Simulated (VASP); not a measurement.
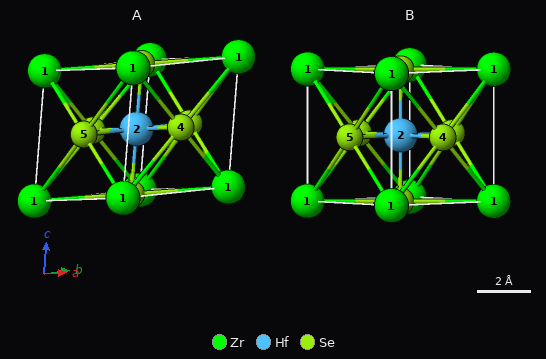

Two geometries of solid HfZrSe$_{3}$ (a generated structure, set up in R-3m), drawn at one scale. One is the start of a relaxation, the other its converged end. The picture is a ball-and-stick view of the cell of the calculation, seen from a free direction.

Computed with VASP, Kohn-Sham DFT of a periodic cell, PBE, VASP PAW PBE potentials, recommended. Settings: plane-wave cutoff 520 eV; k-point mesh 3 × 3 × 3; occupations gaussian; smearing width 0.15 eV; no spin polarisation.

**Which one is relaxed?**

Structure B is the relaxed one. The run lets cell and atoms move. The atoms keep their places relative to the cell (all moves are under 0.005 Å). Cell: a = b = c 5.021 → 5.071 Å (+1.0 %), α 83.4° → 89.8°, β 83.4° → 89.8°, γ 83.4° → 89.8°. Volume +5.0 %. Near-neighbour distances that change, for instance: Se–Zr 3.339 → 3.581 Å, Se–Zr 3.749 → 3.591 Å, Hf–Se 2.510 → 2.535 Å. Bond angles that change, for instance: Se–Hf–Se 83.4° → 89.8°, Se–Hf–Se 96.6° → 90.2°. The space group stays R-3m (No. 166). The energy falls by 33.5 meV per atom in 6 geometry steps. All forces vanish by symmetry, so only the cell relaxes. Pressure: 3.77 GPa at the start and 0.34 GPa at the end.

The PBE cell relaxation behind this (5 atoms in its input) needed 54 s on 2 MPI ranks of Intel Xeon Platinum 8488C (Sapphire Rapids). Launch command: `mpirun -np 2 vasp_std > vasp.out`. The host was shared with other jobs.

A closer look at the VASP input:

The output of the VASP run above holds a warning:

```
Your highest band is occupied at some k-points! Unless you are
performing a calculation for an insulator or semiconductor, without
unoccupied bands, you have included TOO FEW BANDS!! Please increase
the parameter NBANDS in file INCAR to ensure that the highest band
is unoccupied at all k-points. It is always recommended to include
a few unoccupied bands to accelerate the convergence of
molecular-dynamics runs (even for insulators or semiconductors),
since the presence of unoccupied bands improves wavefunction
prediction and helps to suppress 'band-crossings'.
```

With 24 bands the highest one wasn't always empty. A run without an empty band can't tell whether further states should be occupied, and if they should, its results are off.

So the calculation was run again with this line in the INCAR, and nothing else changed:

```
NBANDS = 34
```

The warning no longer appears.

|  | first run | second run |
| --- | --- | --- |
| energy per atom, σ → 0 (eV) | -6.0742 | -6.0808 |
| relaxed length of the first cell vector (Å) | 5.071 | 5.071 |

With the change the energy per atom falls by 0.0066 eV. As far as this setting goes, the second run's values are the better ones. The other settings and the input cell are as before, and weren't tested. The table's cell vectors are those of the input file, which needn't be the axes named or drawn above.

Both runs used VASP 6.6.1, the later one in a build with local bug fixes that don't change this comparison. The second took 60 s on one core of an Intel Xeon 6975P-C, on a shared host.
